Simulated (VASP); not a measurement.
Ga2AsN: geometry relaxation (part 2 of 6)

Ga2AsN (Cm, 16 atoms in the cell); Kohn-Sham DFT of a periodic cell, LDA, VASP PAW LDA potentials, recommended, no spin polarisation (VASP 6.6.1); cutoff 300 eV, 2×2×2 k-mesh, Gaussian smearing of 0.02 eV. 

Geometry of the input (Å; fractional positions):
```
-2.5643  -5.1286  2.5643
2.5643  2.5643  5.1286
-5.1286  5.1286  0.0000
Ga 0.0000  0.0000  0.0000
Ga -0.0000  0.0000  0.5000
Ga 0.5000  0.2500  0.3750
Ga 0.0000  0.5000  0.2500
Ga 0.5000  0.7500  0.1250
Ga 0.5000  0.2500  0.8750
Ga -0.0000  0.5000  0.7500
Ga 0.5000  0.7500  0.6250
N  0.1250  0.1875  0.2812
N  0.6250  0.4375  0.1563
N  0.1250  0.1875  0.7812
N  0.6250  0.4375  0.6563
As 0.1250  0.6875  0.0312
As 0.1250  0.6875  0.5312
As 0.6250  0.9375  0.4062
As 0.6250  0.9375  0.9062
```

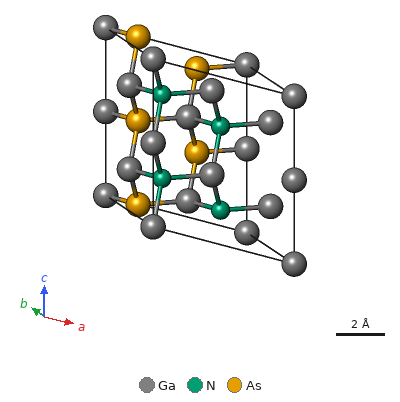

The starting structure (ball-and-stick view of the cell of the calculation, seen slightly off an axis).

### OSZICAR, continued
```
  13 F= -.91116485E+02 E0= -.91116485E+02  d E =-.155040E-01
       N       E                     dE             d eps       ncg     rms          rms(c)
DAV:   1    -0.911157515358E+02    0.73331E-03   -0.27722E+00  1472   0.673E+00    0.532E-01
DAV:   2    -0.911235656779E+02   -0.78141E-02   -0.13646E-01  1792   0.249E+00    0.266E-01
DAV:   3    -0.911229496332E+02    0.61604E-03   -0.14506E-02  1728   0.113E+00    0.115E-01
DAV:   4    -0.911228605380E+02    0.89095E-04   -0.33389E-03  1712   0.833E-01    0.314E-02
DAV:   5    -0.911229527108E+02   -0.92173E-04   -0.12597E-03  1648   0.440E-01    0.169E-02
DAV:   6    -0.911229962184E+02   -0.43508E-04   -0.55110E-04  1648   0.248E-01    0.116E-02
DAV:   7    -0.911230089872E+02   -0.12769E-04   -0.16985E-04  1784   0.136E-01    0.635E-03
DAV:   8    -0.911230136462E+02   -0.46590E-05   -0.60813E-05  1696   0.965E-02    0.414E-03
DAV:   9    -0.911230170830E+02   -0.34368E-05   -0.37149E-05  2512   0.338E-02    0.268E-03
DAV:  10    -0.911230171033E+02   -0.20293E-07   -0.94062E-07  1288   0.851E-03
  14 F= -.91123017E+02 E0= -.91123017E+02  d E =-.653222E-02
       N       E                     dE             d eps       ncg     rms          rms(c)
DAV:   1    -0.911227958323E+02    0.22125E-03   -0.25996E-01  1480   0.205E+00    0.161E-01
DAV:   2    -0.911234857316E+02   -0.68990E-03   -0.12052E-02  1840   0.714E-01    0.819E-02
DAV:   3    -0.911234079129E+02    0.77819E-04   -0.11485E-03  1792   0.280E-01    0.332E-02
DAV:   4    -0.911233982054E+02    0.97075E-05   -0.23739E-04  1704   0.213E-01    0.836E-03
DAV:   5    -0.911234041605E+02   -0.59551E-05   -0.88456E-05  1552   0.131E-01    0.416E-03
DAV:   6    -0.911234072402E+02   -0.30796E-05   -0.37474E-05  1664   0.597E-02    0.330E-03
DAV:   7    -0.911234079052E+02   -0.66509E-06   -0.98387E-06  1776   0.362E-02    0.181E-03
DAV:   8    -0.911234081151E+02   -0.20985E-06   -0.29919E-06  1376   0.242E-02    0.108E-03
DAV:   9    -0.911234083098E+02   -0.19472E-06   -0.21188E-06  1848   0.780E-03    0.566E-04
DAV:  10    -0.911234083104E+02   -0.56025E-09   -0.45403E-08   848   0.204E-03
  15 F= -.91123408E+02 E0= -.91123408E+02  d E =-.692343E-02
       N       E                     dE             d eps       ncg     rms          rms(c)
DAV:   1    -0.911282213489E+02   -0.48130E-02   -0.25126E+00  1496   0.633E+00    0.698E-01
DAV:   2    -0.911301646309E+02   -0.19433E-02   -0.12073E-01  1648   0.274E+00    0.378E-01
DAV:   3    -0.911279661084E+02    0.21985E-02   -0.24397E-02  1648   0.241E+00    0.142E-01
DAV:   4    -0.911279355536E+02    0.30555E-04   -0.73834E-03  1600   0.159E+00    0.452E-02
DAV:   5    -0.911284652051E+02   -0.52965E-03   -0.57357E-03  2288   0.423E-01    0.376E-02
DAV:   6    -0.911284568964E+02    0.83087E-05   -0.26898E-04  1632   0.257E-01    0.210E-02
DAV:   7    -0.911284495383E+02    0.73581E-05   -0.55590E-05  1864   0.740E-02    0.652E-03
DAV:   8    -0.911284501401E+02   -0.60182E-06   -0.20174E-05  1560   0.659E-02    0.324E-03
DAV:   9    -0.911284506898E+02   -0.54968E-06   -0.86393E-06  1880   0.250E-02    0.267E-03
DAV:  10    -0.911284508772E+02   -0.18741E-06   -0.29606E-06  1528   0.187E-02    0.202E-03
DAV:  11    -0.911284507968E+02    0.80352E-07   -0.44174E-07  1256   0.217E-02
  16 F= -.91128451E+02 E0= -.91128451E+02  d E =-.504249E-02
       N       E                     dE             d eps       ncg     rms          rms(c)
DAV:   1    -0.911287360142E+02   -0.28514E-03   -0.23620E-01  1488   0.195E+00    0.213E-01
DAV:   2    -0.911289198123E+02   -0.18380E-03   -0.11301E-02  1656   0.834E-01    0.116E-01
DAV:   3    -0.911287043373E+02    0.21548E-03   -0.22139E-03  1640   0.717E-01    0.425E-02
DAV:   4    -0.911287012407E+02    0.30966E-05   -0.65792E-04  1584   0.480E-01    0.136E-02
DAV:   5    -0.911287499731E+02   -0.48732E-04   -0.52903E-04  2528   0.136E-01    0.111E-02
DAV:   6    -0.911287489310E+02    0.10421E-05   -0.23680E-05  1656   0.801E-02    0.628E-03
DAV:   7    -0.911287482544E+02    0.67663E-06   -0.57658E-06  1816   0.213E-02    0.188E-03
DAV:   8    -0.911287483103E+02   -0.55945E-07   -0.17534E-06  1512   0.184E-02    0.972E-04
DAV:   9    -0.911287483499E+02   -0.39610E-07   -0.68612E-07  1376   0.806E-03
  17 F= -.91128748E+02 E0= -.91128748E+02  d E =-.534004E-02
       N       E                     dE             d eps       ncg     rms          rms(c)
DAV:   1    -0.911269265926E+02    0.18217E-02   -0.24552E+00  1520   0.603E+00    0.356E-01
DAV:   2    -0.911340115750E+02   -0.70850E-02   -0.94652E-02  1968   0.176E+00    0.189E-01
DAV:   3    -0.911333660288E+02    0.64555E-03   -0.41854E-03  1768   0.575E-01    0.862E-02
DAV:   4    -0.911332282798E+02    0.13775E-03   -0.93068E-04  1616   0.451E-01    0.206E-02
DAV:   5    -0.911332583467E+02   -0.30067E-04   -0.44815E-04  1552   0.306E-01    0.128E-02
DAV:   6    -0.911332700785E+02   -0.11732E-04   -0.16827E-04  1776   0.133E-01    0.814E-03
DAV:   7    -0.911332726789E+02   -0.26005E-05   -0.38880E-05  1736   0.619E-02    0.571E-03
DAV:   8    -0.911332729915E+02   -0.31252E-06   -0.95885E-06  1960   0.640E-02    0.247E-03
DAV:   9    -0.911332733056E+02   -0.31416E-06   -0.49444E-06  1696   0.267E-02    0.129E-03
DAV:  10    -0.911332735619E+02   -0.25624E-06   -0.28272E-06  2008   0.102E-02    0.100E-03
DAV:  11    -0.911332735705E+02   -0.86038E-08   -0.24874E-07  1104   0.586E-03
  18 F= -.91133274E+02 E0= -.91133274E+02  d E =-.452522E-02
       N       E                     dE             d eps       ncg     rms          rms(c)
DAV:   1    -0.911308113388E+02    0.24622E-02   -0.13851E+00  1520   0.453E+00    0.268E-01
DAV:   2    -0.911347236391E+02   -0.39123E-02   -0.52543E-02  1960   0.131E+00    0.141E-01
DAV:   3    -0.911343583959E+02    0.36524E-03   -0.23321E-03  1784   0.447E-01    0.642E-02
DAV:   4    -0.911342829352E+02    0.75461E-04   -0.52712E-04  1608   0.339E-01    0.153E-02
DAV:   5    -0.911343007266E+02   -0.17791E-04   -0.25789E-04  1536   0.226E-01    0.968E-03
DAV:   6    -0.911343070358E+02   -0.63091E-05   -0.93151E-05  1728   0.103E-01    0.598E-03
DAV:   7    -0.911343085666E+02   -0.15308E-05   -0.22412E-05  1728   0.470E-02    0.415E-03
DAV:   8    -0.911343087831E+02   -0.21650E-06   -0.55971E-06  1904   0.472E-02    0.183E-03
DAV:   9    -0.911343089801E+02   -0.19699E-06   -0.29097E-06  1536   0.192E-02    0.100E-03
DAV:  10    -0.911343091174E+02   -0.13731E-06   -0.15441E-06  1896   0.793E-03    0.765E-04
DAV:  11    -0.911343091242E+02   -0.67339E-08   -0.15183E-07   888   0.457E-03
  19 F= -.91134309E+02 E0= -.91134309E+02  d E =-.556077E-02
       N       E                     dE             d eps       ncg     rms          rms(c)
DAV:   1    -0.911322598193E+02    0.20493E-02   -0.16883E+00  1472   0.517E+00    0.348E-01
DAV:   2    -0.911368495983E+02   -0.45898E-02   -0.70015E-02  1864   0.181E+00    0.178E-01
DAV:   3    -0.911366208081E+02    0.22879E-03   -0.65899E-03  1792   0.772E-01    0.773E-02
DAV:   4    -0.911365486883E+02    0.72120E-04   -0.12537E-03  1704   0.722E-01    0.218E-02
DAV:   5    -0.911365898883E+02   -0.41200E-04   -0.57528E-04  1648   0.263E-01    0.929E-03
DAV:   6    -0.911366064340E+02   -0.16546E-04   -0.19374E-04  1672   0.112E-01    0.725E-03
DAV:   7    -0.911366073260E+02   -0.89196E-06   -0.32496E-05  1792   0.996E-02    0.323E-03
DAV:   8    -0.911366088823E+02   -0.15563E-05   -0.17722E-05  2096   0.334E-02    0.198E-03
DAV:   9    -0.911366090474E+02   -0.16508E-06   -0.23718E-06  1320   0.138E-02    0.882E-04
DAV:  10    -0.911366090818E+02   -0.34397E-07   -0.50581E-07  1088   0.751E-03
  20 F= -.91136609E+02 E0= -.91136609E+02  d E =-.229996E-02
       N       E                     dE             d eps       ncg     rms          rms(c)
DAV:   1    -0.911363980091E+02    0.21104E-03   -0.11508E-01  1472   0.136E+00    0.920E-02
DAV:   2    -0.911367170040E+02   -0.31899E-03   -0.48889E-03  1840   0.479E-01    0.458E-02
DAV:   3    -0.911367040920E+02    0.12912E-04   -0.46706E-04  1768   0.203E-01    0.199E-02
DAV:   4    -0.911366996194E+02    0.44726E-05   -0.87450E-05  1704   0.186E-01    0.566E-03
DAV:   5    -0.911367027756E+02   -0.31562E-05   -0.42705E-05  1744   0.679E-02    0.253E-03
DAV:   6    -0.911367036816E+02   -0.90596E-06   -0.11025E-05  1672   0.278E-02    0.185E-03
DAV:   7    -0.911367037089E+02   -0.27296E-07   -0.17245E-06  1344   0.250E-02    0.808E-04
DAV:   8    -0.911367037876E+02   -0.78729E-07   -0.93258E-07  1432   0.737E-03
  21 F= -.91136704E+02 E0= -.91136704E+02  d E =-.239466E-02
       N       E                     dE             d eps       ncg     rms          rms(c)
DAV:   1    -0.911377562272E+02   -0.10525E-02   -0.77337E-01  1744   0.425E+00    0.478E-01
DAV:   2    -0.911379733310E+02   -0.21710E-03   -0.56836E-02  1648   0.196E+00    0.219E-01
DAV:   3    -0.911373680649E+02    0.60527E-03   -0.86193E-03  1976   0.730E-01    0.925E-02
DAV:   4    -0.911372346175E+02    0.13345E-03   -0.14780E-03  1688   0.729E-01    0.345E-02
DAV:   5    -0.911372729248E+02   -0.38307E-04   -0.75212E-04  1984   0.289E-01    0.145E-02
DAV:   6    -0.911372936307E+02   -0.20706E-04   -0.27387E-04  1552   0.168E-01    0.975E-03
DAV:   7    -0.911372973901E+02   -0.37595E-05   -0.68711E-05  1976   0.120E-01    0.605E-03
DAV:   8    -0.911372988315E+02   -0.14413E-05   -0.27641E-05  1880   0.657E-02    0.282E-03
DAV:   9    -0.911373005420E+02   -0.17105E-05   -0.19096E-05  2256   0.265E-02    0.185E-03
DAV:  10    -0.911373005976E+02   -0.55607E-07   -0.11455E-06  1272   0.104E-02    0.147E-03
DAV:  11    -0.911373005604E+02    0.37155E-07   -0.18262E-07  1024   0.100E-02
  22 F= -.91137301E+02 E0= -.91137301E+02  d E =-.596773E-03
       N       E                     dE             d eps       ncg     rms          rms(c)
DAV:   1    -0.911374693376E+02   -0.16874E-03   -0.65122E-02  1760   0.122E+00    0.140E-01
DAV:   2    -0.911374800128E+02   -0.10675E-04   -0.47850E-03  1632   0.572E-01    0.633E-02
DAV:   3    -0.911374329638E+02    0.47049E-04   -0.75324E-04  2000   0.214E-01    0.276E-02
DAV:   4    -0.911374208638E+02    0.12100E-04   -0.12521E-04  1744   0.215E-01    0.104E-02
DAV:   5    -0.911374240032E+02   -0.31394E-05   -0.63500E-05  1928   0.813E-02    0.449E-03
DAV:   6    -0.911374257550E+02   -0.17518E-05   -0.23399E-05  1552   0.505E-02    0.288E-03
DAV:   7    -0.911374260811E+02   -0.32616E-06   -0.59679E-06  1904   0.357E-02    0.172E-03
DAV:   8    -0.911374262274E+02   -0.14629E-06   -0.25246E-06  1352   0.188E-02    0.797E-04
DAV:   9    -0.911374263846E+02   -0.15723E-06   -0.17458E-06  1672   0.822E-03    0.520E-04
DAV:  10    -0.911374263899E+02   -0.52132E-08   -0.10722E-07   840   0.335E-03
  23 F= -.91137426E+02 E0= -.91137426E+02  d E =-.722602E-03
       N       E                     dE             d eps       ncg     rms          rms(c)
DAV:   1    -0.911378971908E+02   -0.47081E-03   -0.12797E-01  1896   0.164E+00    0.189E-01
DAV:   2    -0.911377528649E+02    0.14433E-03   -0.65115E-03  1656   0.649E-01    0.844E-02
DAV:   3    -0.911376427940E+02    0.11007E-03   -0.10417E-03  2016   0.228E-01    0.345E-02
DAV:   4    -0.911376330679E+02    0.97261E-05   -0.22815E-04  1600   0.256E-01    0.152E-02
DAV:   5    -0.911376346663E+02   -0.15984E-05   -0.76972E-05  1664   0.135E-01    0.511E-03
DAV:   6    -0.911376386350E+02   -0.39687E-05   -0.47567E-05  1584   0.690E-02    0.336E-03
DAV:   7    -0.911376394974E+02   -0.86240E-06   -0.14048E-05  1856   0.524E-02    0.163E-03
DAV:   8    -0.911376398489E+02   -0.35147E-06   -0.48060E-06  1368   0.277E-02    0.112E-03
DAV:   9    -0.911376401825E+02   -0.33369E-06   -0.37242E-06  1704   0.120E-02    0.782E-04
DAV:  10    -0.911376401940E+02   -0.11420E-07   -0.18133E-07   976   0.265E-03
  24 F= -.91137640E+02 E0= -.91137640E+02  d E =-.213804E-03
```

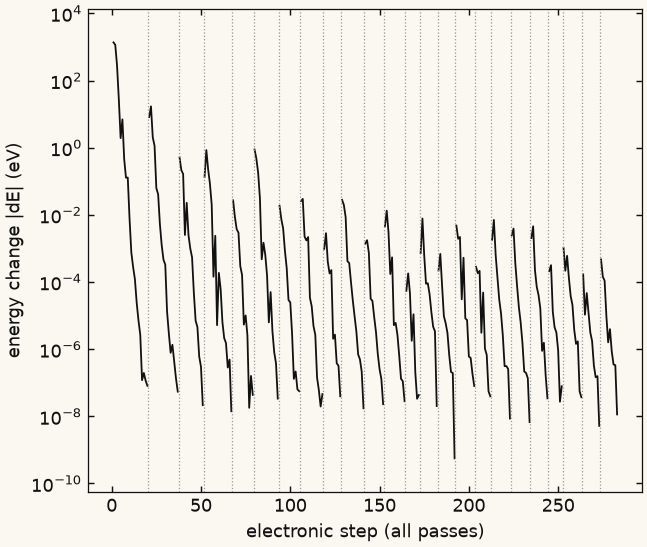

Convergence of the self-consistent field: energy change |dE| against the electronic step. Each stretch between dotted lines is the SCF of one geometry step of a relaxation. The 24 ionic steps take 8 to 20 electronic steps each. The density is held fixed in the first few steps, and dE rises again when its update begins.

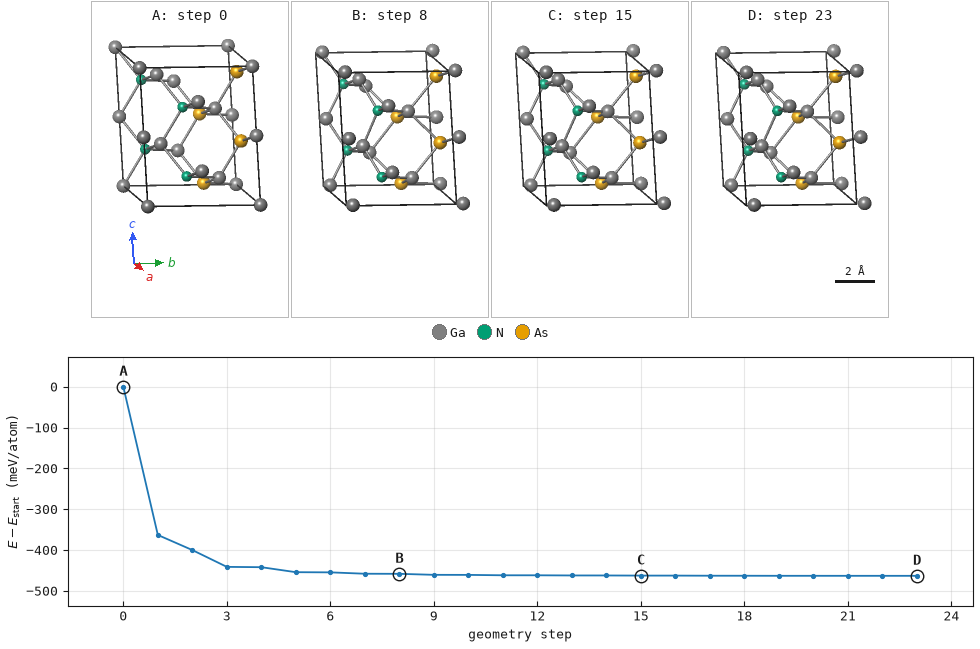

Frames of the relaxation (ball-and-stick view of the cell of the calculation, seen slightly off an axis) above the curves, on which the letters mark them (steps are counted from 0).

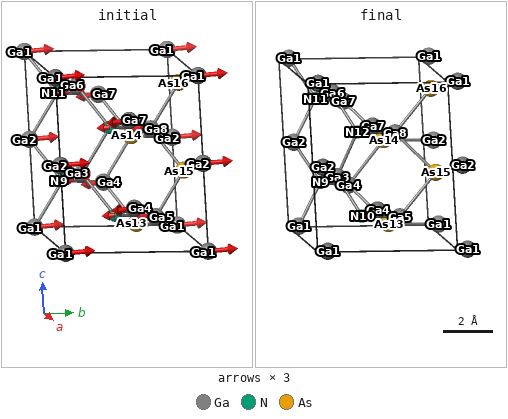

Before (left) and after (right) the relaxation, at one scale (ball-and-stick view of the cell of the calculation, seen slightly off an axis). The red arrows give the displacements (without the part carried along by the change of the cell), magnified 3 times. The energy falls by 463 meV per atom in 23 geometry steps. The largest force component goes from 4.8 to 0.016 eV/Å. The largest moves relative to the cell, 0.44 Å, are those of Ga1 and Ga2. By element the largest moves are Ga 0.44 Å, N 0.19 Å, As 0.10 Å. The drawn cell changes as follows: a 6.281 → 6.048 Å (−3.7 %), b 6.281 → 6.155 Å (−2.0 %), c 7.253 → 6.935 Å (−4.4 %), γ 99.6° → 99.9°; the volume changes by −9.9 %. Among the contacts that change: Ga5–N10 2.221 → 1.914 Å, Ga3–N9 2.221 → 1.929 Å, Ga4–N10 2.221 → 1.951 Å, Ga4–N9 2.221 → 1.959 Å. Among the angles that change: As14–Ga2–As15 109.5° → 92.5°, N11–Ga7–N12 109.5° → 124.7°, Ga4–As14–Ga7 109.5° → 94.5°. The space group (tolerance 0.01 Å) goes from Cm (No. 8) to P1 (No. 1). (Atoms are counted from 1 in the order of the input.)

### Parts of OUTCAR
```
SYSTEM = Ga2AsN
   PREC = Accurate
   ENCUT = 300
   EDIFF = 1E-7
   ISMEAR = 0
   LREAL = .FALSE.
   LASPH = .TRUE.
   NELM = 100
   ISIF = 3
   GGA = CA
   IBRION = 2
   NSW = 60
   EDIFFG = -0.02

 ion  position               nearest neighbor table
   1  0.000  0.000  0.000-   9 2.22  11 2.22  13 2.22  16 2.22
   2  0.000  0.000  0.500-   9 2.22  11 2.22  14 2.22  15 2.22
   3  0.500  0.250  0.375-   9 2.22  10 2.22  12 2.22  15 2.22
   4  0.000  0.500  0.250-   9 2.22  10 2.22  13 2.22  14 2.22
   5  0.500  0.750  0.125-  10 2.22  13 2.22  15 2.22  16 2.22
   6  0.500  0.250  0.875-  10 2.22  11 2.22  12 2.22  16 2.22
   7  0.000  0.500  0.750-  11 2.22  12 2.22  13 2.22  14 2.22
   8  0.500  0.750  0.625-  12 2.22  14 2.22  15 2.22  16 2.22
   9  0.125  0.188  0.281-   1 2.22   2 2.22   3 2.22   4 2.22
  10  0.625  0.438  0.156-   3 2.22   4 2.22   5 2.22   6 2.22
  11  0.125  0.188  0.781-   1 2.22   2 2.22   6 2.22   7 2.22
  12  0.625  0.438  0.656-   3 2.22   6 2.22   7 2.22   8 2.22
  13  0.125  0.688  0.031-   1 2.22   4 2.22   5 2.22   7 2.22
  14  0.125  0.688  0.531-   2 2.22   4 2.22   7 2.22   8 2.22
  15  0.625  0.938  0.406-   2 2.22   3 2.22   5 2.22   8 2.22
  16  0.625  0.938  0.906-   1 2.22   5 2.22   6 2.22   8 2.22

  LATTYP: Found a triclinic cell.
 ALAT       =     7.2529238814
 B/A-ratio  =     2.1794494718
 C/A-ratio  =     2.5000000000
 COS(alpha) =     0.0229415734
 COS(beta)  =     0.6000000000
 COS(gamma) =     0.8029550685

  Lattice vectors:

 A1 = (   5.1285916600,  -5.1285916600,   0.0000000000)
 A2 = (  15.3857749800,  -2.5642958300,   2.5642958300)
 A3 = (  -2.5642958300, -17.9500708100,   0.0000000000)

Analysis of symmetry for initial positions (statically):
=====================================================================
 Subroutine PRICEL returns following result:

  LATTYP: Found a base centered monoclinic cell.
 ALAT       =    12.0276135739
 B/A-ratio  =     0.3015113446
 C/A-ratio  =     0.5222329679
 COS(beta)  =    -0.1740776560

  Lattice vectors:

 A1 = (  -5.1285916600,  -2.5642958300,   2.5642958300)
 A2 = (  -2.5642958300,  -5.1285916600,   2.5642958300)
 A3 = (   2.5642958300,   2.5642958300,   5.1285916600)

   2 primitive cells build up your supercell.

 Routine SETGRP: Setting up the symmetry group for a
 triclinic supercell.

 Subroutine GETGRP returns: Found  1 space group operations
 (whereof  1 operations were pure point group operations)
 out of a pool of  2 trial point group operations.

The static configuration has the point symmetry C_1 .

Analysis of symmetry for dynamics (positions and initial velocities):
=====================================================================
 Subroutine PRICEL returns following result:

  LATTYP: Found a base centered monoclinic cell.
 ALAT       =    12.0276135739
 B/A-ratio  =     0.3015113446
 C/A-ratio  =     0.5222329679
 COS(beta)  =    -0.1740776560

  Lattice vectors:

 A1 = (  -5.1285916600,  -2.5642958300,   2.5642958300)
 A2 = (  -2.5642958300,  -5.1285916600,   2.5642958300)
 A3 = (   2.5642958300,   2.5642958300,   5.1285916600)

   2 primitive cells build up your supercell.

 Routine SETGRP: Setting up the symmetry group for a
 triclinic supercell.

 Subroutine GETGRP returns: Found  1 space group operations
 (whereof  1 operations were pure point group operations)
 out of a pool of  2 trial point group operations.

The dynamic configuration has the point symmetry C_1 .
```

(Continued in part 3 of 6.)

The LDA cell relaxation behind this (16 atoms in its input) needed 3.9 min (wall time) on 8 MPI ranks of Intel Xeon Platinum 8488C (Sapphire Rapids). Launch command: `mpirun -np 8 vasp_std > vasp.out`. The host was shared with other jobs, which can slow a run.

Refining the calculation:

There is a fault in the input of the VASP run above. ENCUT = 300 eV lies below the default cutoff (ENMAX) of the N potential. An incomplete basis shows most in the stress, where it acts as a false pressure (Pulay stress), and so also in a relaxed cell. The usual choice for stresses is about 1.3 times the largest ENMAX.

The run was repeated with this line in the INCAR, all else as before:

```
ENCUT = 520
```

|  | first run | second run |
| --- | --- | --- |
| relaxed volume per atom (Å³) | 15.19 | 15.87 |
| relaxed length of the first cell vector (Å) | 6.048 | 6.122 |
| relaxed length of the second cell vector (Å) | 6.155 | 6.266 |
| relaxed length of the third cell vector (Å) | 6.935 | 7.024 |

With the change the relaxed volume per atom grows by 0.68 Å³ (4.5 %). As far as this setting goes, the second run's values are the better ones. But the second run ends far from its input cell, whose plane waves it kept, so it should be relaxed again from there. The other settings and the input cell are as before, and weren't tested. The table's cell vectors are those of the input file, which needn't be the axes named or drawn above.

Both runs used VASP 6.6.1, the later one in a build with local bug fixes that don't change this comparison. The second took 55 min on one core of an Intel Xeon 6975P-C, on a shared host.
